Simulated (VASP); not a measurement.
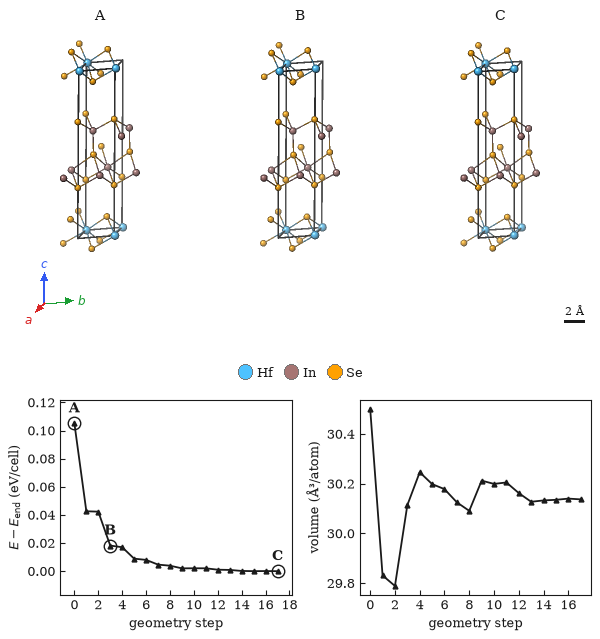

Frames of a relaxation of solid HfIn2Se5 (a generated structure, set up in P1), marked on the history of the run. A ball-and-stick model of the cell of the calculation, seen slightly off an axis.

The run lets cell and atoms move.

The calculation used VASP, Kohn-Sham DFT of a periodic cell, PBE, VASP PAW PBE potentials, recommended.

The input:
```
PREC = Normal ; ENCUT = 520
EDIFF = 1E-5 ; ISMEAR = 0
SIGMA = 0.05 ; LREAL = Auto
LASPH = True ; NELM = 80
ALGO = Fast ; ISIF = 3
LWAVE = False ; LCHARG = False
GGA = PE ; IBRION = 2
NSW = 110 ; EDIFFG = -0.03
ISYM = 0
```

Run as
```bash
cat potpaw_PBE.64/Hf_pv/POTCAR potpaw_PBE.64/In_d/POTCAR potpaw_PBE.64/Se/POTCAR > POTCAR
mpirun -np 1 vasp_std > vasp.out
```

Q: Describe the path.

A: The Hf atom moves most relative to the cell: 0.11 Å roughly along [−1 −2 0]. By element the largest moves are Hf 0.11 Å, Se 0.07 Å, In 0.04 Å. The drawn cell changes as follows: a 4.024 → 3.974 Å (−1.2 %), b 4.012 → 3.969 Å (−1.1 %), c 17.723 → 17.659 Å (−0.4 %), α 89.1° → 90.1°, β 91.5° → 90.3°, γ 121.4° → 120.0°; the volume changes by −1.2 %. Near-neighbour distances that change, for instance: Hf–Se 2.870 → 2.732 Å, Hf–Se 2.836 → 2.720 Å, In–Se 2.740 → 2.639 Å, Hf–Se 2.636 → 2.718 Å. Among the angles between lasting bonds that change: Se–Hf–Se 93.1° → 86.7°, Se–Hf–Se 174.3° → 179.5°, Se–Hf–Se 82.7° → 86.6°. The space group stays P1 (No. 1). Over 17 geometry steps the energy falls by 0.105 eV per cell of the calculation. Largest force component: 0.43 eV/Å at the start, 0.026 eV/Å at the end. The pressure goes from −0.80 to 0.04 GPa. It ran on 1 thread of Intel(R) Xeon(R) 6975P-C (Granite Rapids), on a shared host. From step 0 to 3: a Se atom moves most (0.05 Å), volume −1.3 %, energy −86.9 meV per cell of the calculation. From step 3 to 17: the Hf atom moves most (0.08 Å), energy −18.2 meV per cell of the calculation.

```
step  E − E(0), meV/atom  largest force component, eV/Å  pressure, GPa  volume, Å³/atom
   0                0.00                         0.4330          -0.80           30.502
   1               -7.81                         0.2489           0.60           29.831
   2               -7.84                         0.2530           0.66           29.789
   3              -10.86                         0.1578           0.09           30.114
   4              -11.00                         0.1721          -0.20           30.246
   5              -12.02                         0.1095          -0.10           30.199
   6              -12.13                         0.1110          -0.05           30.178
   7              -12.55                         0.0852           0.10           30.125
   8              -12.65                         0.0768           0.14           30.091
   9              -12.88                         0.0530          -0.21           30.213
  10              -12.88                         0.0643          -0.07           30.199
  11              -12.88                         0.0553          -0.09           30.205
  12              -13.00                         0.0379          -0.06           30.162
  13              -13.02                         0.0561           0.03           30.127
  14              -13.11                         0.0365           0.07           30.133
  15              -13.13                         0.0296           0.06           30.135
  16              -13.12                         0.0494           0.04           30.140
  17              -13.14                         0.0259           0.04           30.137
```

Limits of the set-up: layers or molecules are held without a dispersion correction, so any spacing between them is unreliable.

The PBE cell relaxation behind this (8 atoms in its input) took 6 min (wall time) on one MPI rank of Intel Xeon 6975P-C (Granite Rapids). The machine was shared with other jobs, which can slow a run.

Follow-up:

The output of the VASP run above holds a warning:

```
You have a (more or less) 'small supercell' and for smaller cells
it is recommended to use the reciprocal-space projection scheme!
The real-space optimization is not efficient for small cells and it
is also less accurate ...
Therefore, set LREAL=.FALSE. in the INCAR file.
```

LREAL = Auto evaluates the projectors on a real-space grid. That approximation is meant to save time in large cells, and LREAL = .FALSE. avoids its error.

The run was repeated with this line in the INCAR, and nothing else changed:

```
LREAL = .FALSE.
```

The warning no longer appears.

|  | first run | second run |
| --- | --- | --- |
| relaxed volume per atom (Å³) | 30.14 | 30.19 |
| relaxed length of the first cell vector (Å) | 3.974 | 3.978 |
| relaxed length of the second cell vector (Å) | 3.969 | 3.971 |
| relaxed length of the third cell vector (Å) | 17.659 | 17.654 |

Here the values hardly move, which could only be known by checking. The table's cell vectors are those of the input file, which needn't be the axes named or drawn above.

Both runs used VASP 6.6.1, the later one in a build with local bug fixes. The second took 12 min on one core of an Intel Xeon 6975P-C, on a shared host.
